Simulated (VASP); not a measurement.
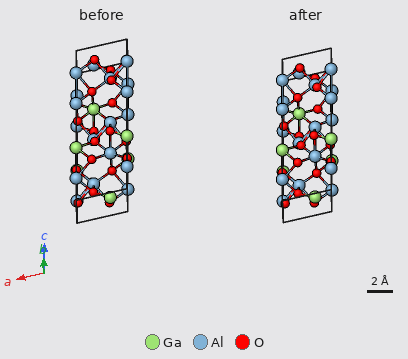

The structure of solid Al3GaO6 (a generated structure, set up in R3) before (left) and after (right) a relaxation, at one scale.

Style: ball-and-stick. Shown: the conventional cell (3 times the calculation's cell), from a free direction. Lengths and directions refer to the drawn axes.

The run lets cell and atoms move.

Level of theory: Kohn-Sham DFT of a periodic cell, LDA, VASP PAW LDA potentials, recommended in VASP.

Input file:
```
  PREC = Accurate
  ENCUT = 300
  EDIFF = 1E-7
  ISMEAR = 0
  SIGMA = 0.02
  LREAL = False
  LASPH = True
  NELM = 60
  ALGO = Normal
  ISIF = 3
  LWAVE = False
  LCHARG = False
  IBRION = 2
  NSW = 60
  EDIFFG = -0.02
  KPAR = 4
```

Command:
```bash
cat potpaw_LDA.64/Ga_d/POTCAR potpaw_LDA.64/Al/POTCAR potpaw_LDA.64/O/POTCAR > POTCAR
mpirun -np 4 vasp_std > vasp.out
```

> What changed between the two?

After 15 geometry steps the energy has fallen by 262 meV per atom. The largest force component goes from 1.3 to 0.014 eV/Å. Pressure: −57.83 GPa at the start and 0.09 GPa at the end. The largest move relative to the cell is that of the Ga atom, 0.086 Å along +c. By element the largest moves are Ga 0.086 Å, O 0.080 Å, Al 0.040 Å. The volume changes by −13.5 %, with a = b 4.847 → 4.635 Å (−4.4 %), c 13.232 → 12.517 Å (−5.4 %). Near-neighbour distances that change, for instance: Al–O 2.007 → 1.877 Å, Al–Al 2.702 → 2.573 Å, Al–O 1.890 → 1.790 Å, Ga–O 1.890 → 1.837 Å. Among the angles between lasting bonds that change: O–Ga–O 164.2° → 158.6°, Al–O–Al 132.2° → 137.2°, Ga–O–Al 132.2° → 127.4°. The space group stays R3 (No. 146). At step 1 the optimiser overshot: the energy rose above the start, and later steps came back. The volume changes by over a tenth within one run on a fixed set of plane waves, so the end point should be relaxed again from the new cell.

The LDA cell relaxation behind this (10 atoms in its input) needed 47 s of wall time on 4 MPI ranks of Intel Xeon Platinum 8488C (Sapphire Rapids). The host was shared with other jobs.

Refining the calculation:

A setting needs another look in the VASP run above. ENCUT = 300 eV lies below the default cutoff (ENMAX) of the O potential. An incomplete basis shows most in the stress, where it acts as a false pressure (Pulay stress), and so also in a relaxed cell. The usual choice for stresses is about 1.3 times the largest ENMAX.

So the calculation was run again with this line in the INCAR, and nothing else changed:

```
ENCUT = 520
```

|  | first run | second run |
| --- | --- | --- |
| relaxed volume per atom (Å³) | 7.76 | 8.62 |
| relaxed length of the first cell vector (Å) | 4.635 | 4.792 |
| relaxed length of the third cell vector (Å) | 4.957 | 5.143 |
| gap on the k mesh (eV) | 6.29 | 5.18 |

With the change the gap falls by 1.11 eV and the relaxed volume per atom grows by 0.86 Å³ (11 %). As far as this setting goes, the second run's values are the better ones. The other settings and the input cell are as before, and weren't tested. The table's cell vectors are those of the input file, which needn't be the axes named or drawn above.

Both runs used VASP 6.6.1, the later one in a build with local bug fixes that don't change this comparison. The second took 83 s on one core of an Intel Xeon 6975P-C, on a shared host.
